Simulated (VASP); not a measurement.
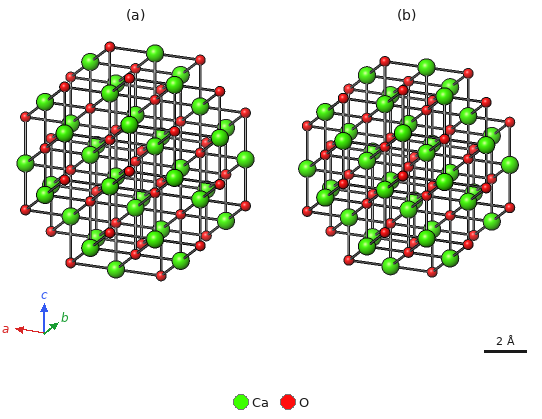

The structure of a crystal of CaO (a generated structure, set up in Fm-3m) before (left) and after (right) a relaxation, at one scale.

A ball-and-stick model of the conventional cell (4 times the calculation's cell), seen from a free direction. Lengths and directions refer to the drawn axes.

The run lets cell and atoms move.

Computed with VASP, Kohn-Sham DFT of a periodic cell, PBE, VASP PAW PBE potentials, recommended.

The input:
```
PREC     = Accurate       # precision mode
ENCUT    = 230            # plane-wave cutoff, eV
EDIFF    = 1E-6           # SCF threshold, eV
ISMEAR   = 0              # smearing method
SIGMA    = 0.02           # smearing width, eV
LREAL    = F              # projectors in reciprocal space
LASPH    = T              # aspherical terms in the spheres
NELM     = 120            # most SCF steps
ALGO     = Normal         # electronic algorithm
ISIF     = 3              # what is computed and relaxed
LWAVE    = F              # write WAVECAR
LCHARG   = F              # write CHGCAR
GGA      = PE             # functional
IBRION   = 2              # ionic algorithm
NSW      = 40             # ionic steps
EDIFFG   = -0.005         # ionic threshold
```

Run as
```bash
cat potpaw_PBE.64/Ca_sv/POTCAR potpaw_PBE.64/O/POTCAR > POTCAR
mpirun -np 1 vasp_std > vasp.out
```

### What changed between the two?

Over 16 geometry steps the energy falls by 812 meV per atom. All forces vanish by symmetry, so only the cell relaxes. The pressure goes from −75.38 to 0.06 GPa. The atoms keep their places relative to the cell (all moves are under 0.005 Å). The drawn cell changes as follows: a = b = c 4.780 → 4.402 Å (−7.9 %); the volume changes by −21.9 %. Near-neighbour distances that change, for instance: Ca–Ca 3.380 → 3.112 Å, Ca–O 2.390 → 2.201 Å. The space group stays Fm-3m (No. 225). At step 1 the optimiser overshot: the energy rose above the start, and the next steps came back. The volume changes by over a tenth within one run on a fixed set of plane waves, so the end point should be relaxed again from the new cell.

Run time: the PBE cell relaxation behind this (2 atoms in its input) took 64 s on one MPI rank of Intel Xeon Platinum 8488C (Sapphire Rapids). The host was shared, so the time is rough.

Follow-up:

There is a fault in the input of the VASP run above. ENCUT = 230 eV lies below the default cutoff (ENMAX) of the O potential. An incomplete basis shows most in the stress, where it acts as a false pressure (Pulay stress), and so also in a relaxed cell. The usual choice for stresses is about 1.3 times the largest ENMAX.

The run was repeated with this line in the INCAR, and nothing else changed:

```
ENCUT = 520
```

|  | first run | second run |
| --- | --- | --- |
| relaxed volume per atom (Å³) | 10.66 | 14.16 |
| relaxed length of the first cell vector (Å) | 3.112 | 3.422 |
| gap on the k mesh (eV) | 3.15 | 3.64 |

With the change the relaxed volume per atom grows by 3.50 Å³ (33 %) and the gap rises by 0.49 eV. As far as this setting goes, the second run's values are the better ones. The other settings and the input cell are as before, and weren't tested. The table's cell vectors are those of the input file, which needn't be the axes named or drawn above.

Both runs used VASP 6.6.1, the later one in a build with local bug fixes that don't change this comparison. The second took 19 s on one core of an Intel Xeon 6975P-C, on a shared host.
